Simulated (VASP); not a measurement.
## Electronic structure of Mn (slab) in real space

```
Mn
1.0
     2.73155    0.00000    0.00000
     0.00000    2.73155    0.00000
     0.00000    0.00000   24.65750
Mn
6
Direct
  0.50000 0.50000 0.30417
  0.00000 0.00000 0.38250
  0.50000 0.50000 0.46083
  0.00000 0.00000 0.53917
  0.50000 0.50000 0.61750
  0.00000 0.00000 0.69583
```

Not relaxed (largest force component 0.6 eV/Å); spin-polarised.

Level of theory: VASP Kohn-Sham DFT of a periodic cell, PBE, VASP PAW PBE potentials, recommended (VASP).

Core electrons are frozen (PAW), and the valence fields are smoothed inside the atomic spheres.

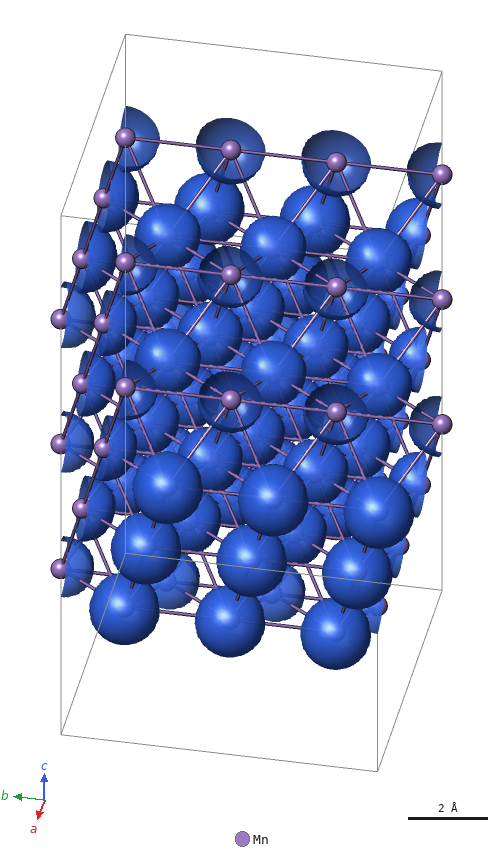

Figure 1. Isosurface of the spin density (up minus down) at +0.2 e/Å³ (blue), seen at an oblique angle. Sticks mark near contacts.

Where is the spin, and how is it ordered?

The largest spin moments sit on Mn: +3.7 μB (×2) and +2.9 μB (×4) in one cell of 6 atoms: parallel moments (a ferromagnetic arrangement) in this solution. The cell of the calculation (6 atoms) carries 19.7 μB of net spin moment.

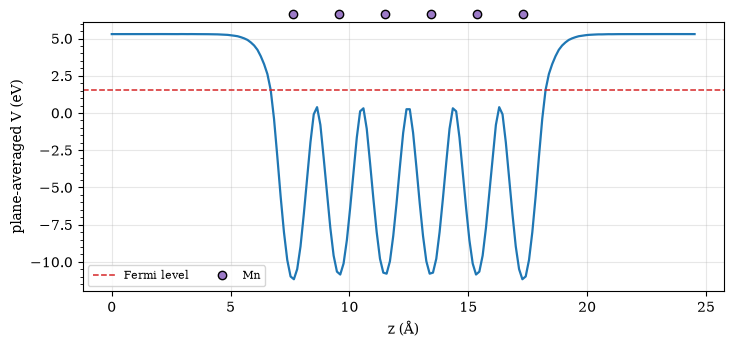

Figure 2. Plane average of the electrostatic potential energy of an electron across the slab. Circles mark the heights of the atoms.

How far above the Fermi level of the calculation is the vacuum level?

3.7 eV.

How thick is the slab, and how wide the vacuum?

The outermost nuclei are 9.7 Å apart, in 6 atomic planes; the empty part of the cell is 15.0 Å wide.

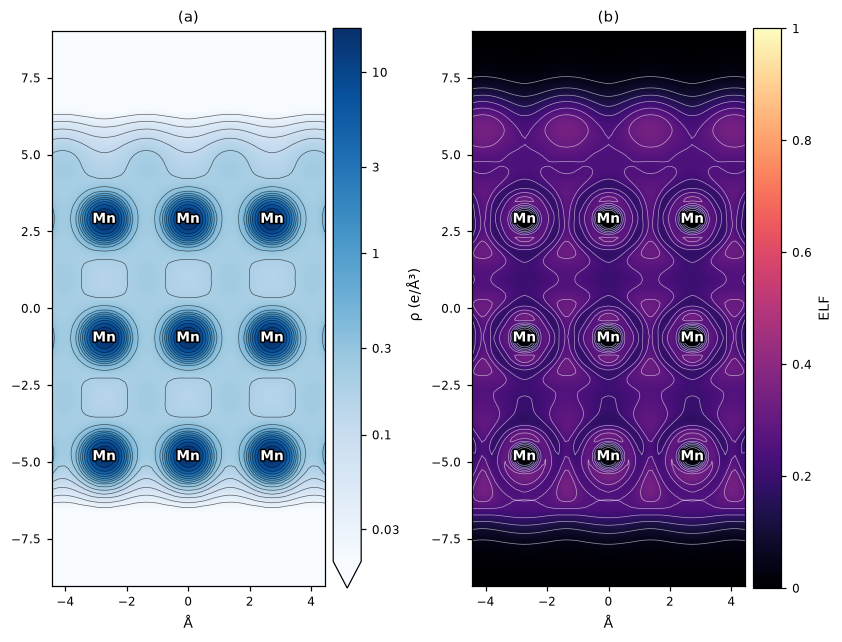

Figure 3. (a) valence electron density; (b) ELF on the (010) plane of the calculation cell, a cut from vacuum to vacuum.

What does the map show?

Atoms in the plane: Mn. Mn–Mn (2.73 Å): the density is about 0.22 e/Å³ at the midpoint; the ELF is about 0.25 at the midpoint: no shared electron pair shows on this line. The density dies away to nearly zero in the vacuum.

Run time: the PBE single point behind this (6 atoms in its input) took 14 min of wall time on one MPI rank of Intel Xeon Platinum 8488C (Sapphire Rapids). Command: `mpirun -np 1 vasp_std > vasp.out`. The host was shared with other jobs.

A second look at the settings:

There is a warning in the output of the VASP run above:

```
Your highest band is occupied at some k-points! Unless you are
performing a calculation for an insulator or semiconductor, without
unoccupied bands, you have included TOO FEW BANDS!! Please increase
the parameter NBANDS in file INCAR to ensure that the highest band
is unoccupied at all k-points. It is always recommended to include
a few unoccupied bands to accelerate the convergence of
molecular-dynamics runs (even for insulators or semiconductors),
since the presence of unoccupied bands improves wavefunction
prediction and helps to suppress 'band-crossings'.
```

With 52 bands the highest one wasn't always empty. A run without an empty band can't tell whether further states should be occupied, and if they should, its results are off.

The run was repeated with this line in the INCAR, all else as before:

```
NBANDS = 73
```

The warning no longer appears.

|  | first run | second run |
| --- | --- | --- |
| size of the cell's net moment (μB) | 19.73 | 19.76 |

Here the values hardly move, which could only be known by checking.

Both runs used VASP 6.6.1, the later one in a build with local bug fixes. The second took 13 min on one core of an Intel Xeon 6975P-C, on a shared host.
